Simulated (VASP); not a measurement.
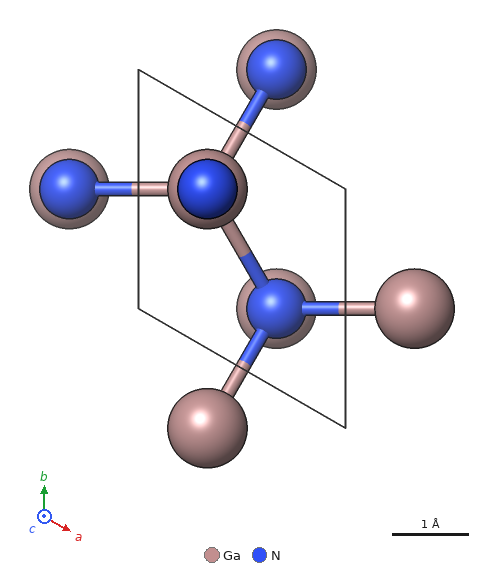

Crystalline GaN (set up in P6_3mc), before the relaxation. Style: ball-and-stick. Shown: the cell of the calculation, along the c axis.

The run lets cell and atoms move.

Level of theory: Kohn-Sham DFT of a periodic cell, PBE, VASP PAW PBE potentials, recommended in VASP.

Input
```
  PREC = Accurate
  ENCUT = 250
  EDIFF = 1E-7
  ISMEAR = 0
  SIGMA = 0.02
  LREAL = False
  LASPH = True
  NELM = 100
  ALGO = Normal
  ISIF = 3
  LWAVE = False
  LCHARG = False
  GGA = PE
  IBRION = 2
  NSW = 80
  EDIFFG = -0.002
  KPAR = 4
```

Run as
```bash
cat potpaw_PBE.64/Ga_d/POTCAR potpaw_PBE.64/N/POTCAR > POTCAR
mpirun -np 4 vasp_std > vasp.out
```

The structure:
```
Ga N
1.0
     3.18000    0.00000    0.00000
    -1.59000    2.75396    0.00000
     0.00000    0.00000    5.16600
Ga N
2 2
Direct
  0.33333 0.66667 0.00000
  0.66667 0.33333 0.50000
  0.33333 0.66667 0.37500
  0.66667 0.33333 0.87500
```

Predict the outcome.

Answer. No atom moves by more than 0.005 Å relative to the cell. The drawn cell changes as follows: a = b 3.180 → 3.064 Å (−3.6 %), c 5.166 → 4.992 Å (−3.4 %); the volume changes by −10.3 %. Among the contacts that change: Ga–N 1.946 → 1.874 Å. The space group stays P6_3mc (No. 186). The energy falls by 138 meV per atom in 13 geometry steps. Largest force component: 0.13 eV/Å at the start, 0.0017 eV/Å at the end. The pressure goes from −35.75 to 0.01 GPa. At step 1 the optimiser overshot: the energy rose above the start, and later steps came back. The volume changes by over a tenth within one run on a fixed set of plane waves, so the end point should be relaxed again from the new cell.

The end point in the same view:

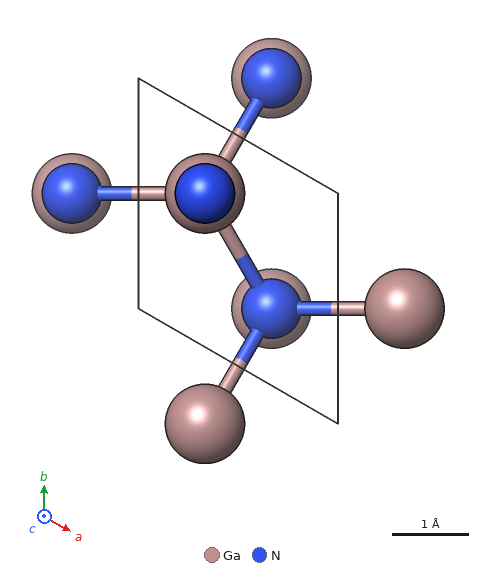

Timing: the PBE cell relaxation behind this (4 atoms in its input) took 24 s on 4 MPI ranks of Intel Xeon 6975P-C (Granite Rapids). The host was shared with other jobs.

Checking the settings:

There is a fault in the input of the VASP run above. ENCUT = 250 eV lies below the default cutoff (ENMAX) of the N potential. An incomplete basis shows most in the stress, where it acts as a false pressure (Pulay stress), and so also in a relaxed cell. The usual choice for stresses is about 1.3 times the largest ENMAX.

So the calculation was run again with this line in the INCAR, and nothing else changed:

```
ENCUT = 520
```

|  | first run | second run |
| --- | --- | --- |
| relaxed volume per atom (Å³) | 10.15 | 11.76 |
| relaxed length of the first cell vector (Å) | 3.064 | 3.219 |
| relaxed length of the third cell vector (Å) | 4.992 | 5.244 |
| gap on the k mesh (eV) | 2.35 | 1.71 |

With the change the relaxed volume per atom grows by 1.61 Å³ (16 %) and the gap falls by 0.64 eV. As far as this setting goes, the second run's values are the better ones. The other settings and the input cell are as before, and weren't tested. The table's cell vectors are those of the input file, which needn't be the axes named or drawn above.

Both runs used VASP 6.6.1, the later one in a build with local bug fixes that don't change this comparison. The second took 250 s on one core of an Intel Xeon Platinum 8259CL, on a shared host.
